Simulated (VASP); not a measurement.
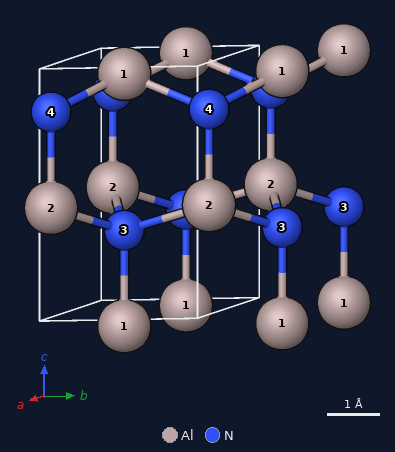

Crystalline AlN (set up in P6_3mc), before the relaxation. The picture is a ball-and-stick view of the cell of the calculation, repeated 2 × 2 × 1 with one cell outlined, seen slightly off an axis.

The run lets cell and atoms move.

Method: Kohn-Sham DFT of a periodic cell, PBE, VASP PAW PBE potentials, recommended in VASP.

Input file:
```
SYSTEM = AlN
  PREC = Accurate
  ENCUT = 250
  EDIFF = 1E-7
  ISMEAR = 0
  SIGMA = 0.02
  LREAL = .False.
  LASPH = .True.
  NELM = 60
  ALGO = Normal
  ISIF = 3
  LWAVE = .False.
  LCHARG = .False.
  GGA = PE
  IBRION = 2
  NSW = 80
  EDIFFG = -0.002
  KPAR = 4
```

Launched with:
```bash
cat potpaw_PBE.64/Al/POTCAR potpaw_PBE.64/N/POTCAR > POTCAR
mpirun -np 4 vasp_std > vasp.out
```

The structure:
```
Al N
1.0
     3.11300    0.00000    0.00000
    -1.55650    2.69594    0.00000
     0.00000    0.00000    4.98100
Al N
2 2
Direct
  0.33333 0.66667 0.00000
  0.66667 0.33333 0.50000
  0.33333 0.66667 0.38000
  0.66667 0.33333 0.88000
```

### What does the optimiser find from here?

After 10 geometry steps the energy has fallen by 149 meV per atom. Largest force component: 0.13 eV/Å at the start, 0.0019 eV/Å at the end. The pressure goes from −36.81 to 0.01 GPa. The largest moves relative to the cell, 0.011 Å, are those of Al1, Al2, N3 and N4. N4 goes along +c. By element the largest moves are N 0.011 Å, Al 0.011 Å. Cell: a = b 3.113 → 2.997 Å (−3.7 %), c 4.981 → 4.759 Å (−4.5 %). Volume −11.4 %. Some distances before and after: Al1–N4 1.894 → 1.816 Å, Al1–N3 1.893 → 1.830 Å. The space group stays P6_3mc (No. 186). At step 1 the optimiser overshot: the energy rose above the start, and later steps came back. The volume changes by over a tenth within one run on a fixed set of plane waves, so the end point should be relaxed again from the new cell.

After the run, drawn alike:

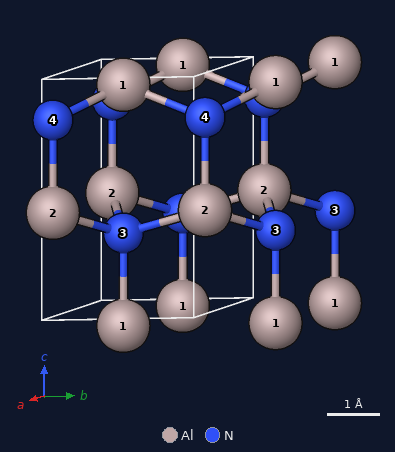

Time and hardware: the PBE cell relaxation behind this (4 atoms in its input) took 36 s of wall time on 4 MPI ranks of AMD EPYC 7R43 (Zen 3). The host was shared with other jobs.

Follow-up:

A setting needs another look in the VASP run above. ENCUT = 250 eV lies below the default cutoff (ENMAX) of the N potential. An incomplete basis shows most in the stress, where it acts as a false pressure (Pulay stress), and so also in a relaxed cell. The usual choice for stresses is about 1.3 times the largest ENMAX.

So the calculation was run again with this line in the INCAR, all else as before:

```
ENCUT = 520
```

|  | first run | second run |
| --- | --- | --- |
| relaxed volume per atom (Å³) | 9.26 | 10.63 |
| relaxed length of the first cell vector (Å) | 2.997 | 3.129 |
| relaxed length of the third cell vector (Å) | 4.759 | 5.016 |
| gap on the k mesh (eV) | 5.07 | 4.06 |

With the change the relaxed volume per atom grows by 1.37 Å³ (15 %) and the gap falls by 1.01 eV. As far as this setting goes, the second run's values are the better ones. The other settings and the input cell are as before, and weren't tested. The table's cell vectors are those of the input file, which needn't be the axes named or drawn above.

Both runs used VASP 6.6.1, the later one in a build with local bug fixes that don't change this comparison. The second took 84 s on one core of an Intel Xeon Platinum 8375C, on a shared host.
